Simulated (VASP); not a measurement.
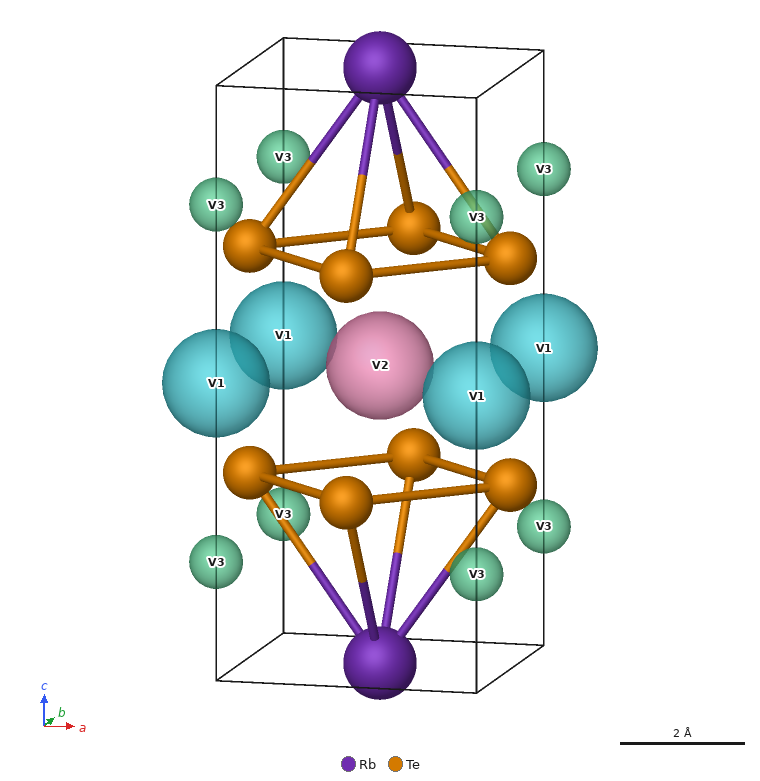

Interstitial holes computed for one cell of RbTe4 (P4/mmm). Translucent spheres (V1, V2, V3) fill the 3 holes listed first by a grid search for holes with a radius above 0.15 Å (the largest is sure; smaller ones may be missed, and maxima closer than 0.25 Å are merged) at their true size; atoms are drawn smaller than their model radii. View slightly off an axis.

Atoms are hard spheres with van der Waals radii (Alvarez): Rb 3.21 Å, Te 1.99 Å.

The cell is taken from the end point of a relaxation with VASP 6.6.1, VASP Kohn-Sham DFT of a periodic cell, PBE with D3(BJ), VASP PAW PBE potentials, recommended; the starting structure was generated, so it need not be a known form of this composition.

Space group P4/mmm (No. 123). a = 4.353 Å, b = 4.353 Å, c = 9.796 Å, α = 90.00°, β = 90.00°, γ = 90.00°
```tsv
atom	site	symmetry	x	y	z
Rb	1c	4/mmm	0.5000	0.5000	0.0000
Te	4i	2mm.	0.5000	0.0000	0.6905
```

**List the holes with position, size and surroundings.**

```csv
hole,site,"x, y, z",radius (Å),nearest atoms,shape
V1,1b,"0.000, 0.000, 0.500",0.88,8 Te,8-coordinate
V2,1d,"0.500, 0.500, 0.500",0.88,8 Te,8-coordinate
V3,2g,"0.000, 0.000, 0.200",0.44,4 Rb + 4 Te,8-coordinate
```

Nearest atoms are those whose sphere lies within 0.15 Å of the hole's sphere; in brackets, those within 0.5 Å.

**What can pass through?**

The largest sphere that fits anywhere has a diameter of 1.75 Å; the largest that can travel through the crystal, about 0.9 Å.

The PBE+D3(BJ) cell relaxation behind this (5 atoms in its input) took 18 min (wall time) on one MPI rank of Intel Xeon Platinum 8488C (Sapphire Rapids). Launch command: `mpirun -np 1 vasp_std > vasp.out`. The host was shared with other jobs, which can slow a run.

A second look at the settings:

The output of the VASP run above holds a warning:

```
Your highest band is occupied at some k-points! Unless you are
performing a calculation for an insulator or semiconductor, without
unoccupied bands, you have included TOO FEW BANDS!! Please increase
the parameter NBANDS in file INCAR to ensure that the highest band
is unoccupied at all k-points. It is always recommended to include
a few unoccupied bands to accelerate the convergence of
molecular-dynamics runs (even for insulators or semiconductors),
since the presence of unoccupied bands improves wavefunction
prediction and helps to suppress 'band-crossings'.
```

With 20 bands the highest one wasn't always empty. A run without an empty band can't tell whether further states should be occupied, and if they should, its results are off.

The run was repeated with this line in the INCAR, and nothing else changed:

```
NBANDS = 28
```

The warning no longer appears.

|  | first run | second run |
| --- | --- | --- |
| relaxed length of the first cell vector (Å) | 4.353 | 4.353 |
| relaxed length of the third cell vector (Å) | 9.796 | 9.797 |

Here the values hardly move, which could only be known by checking.

Both runs used VASP 6.6.1, the later one in a build with local bug fixes. The second took 43 min on one core of an Intel Xeon Platinum 8375C, on a shared host.
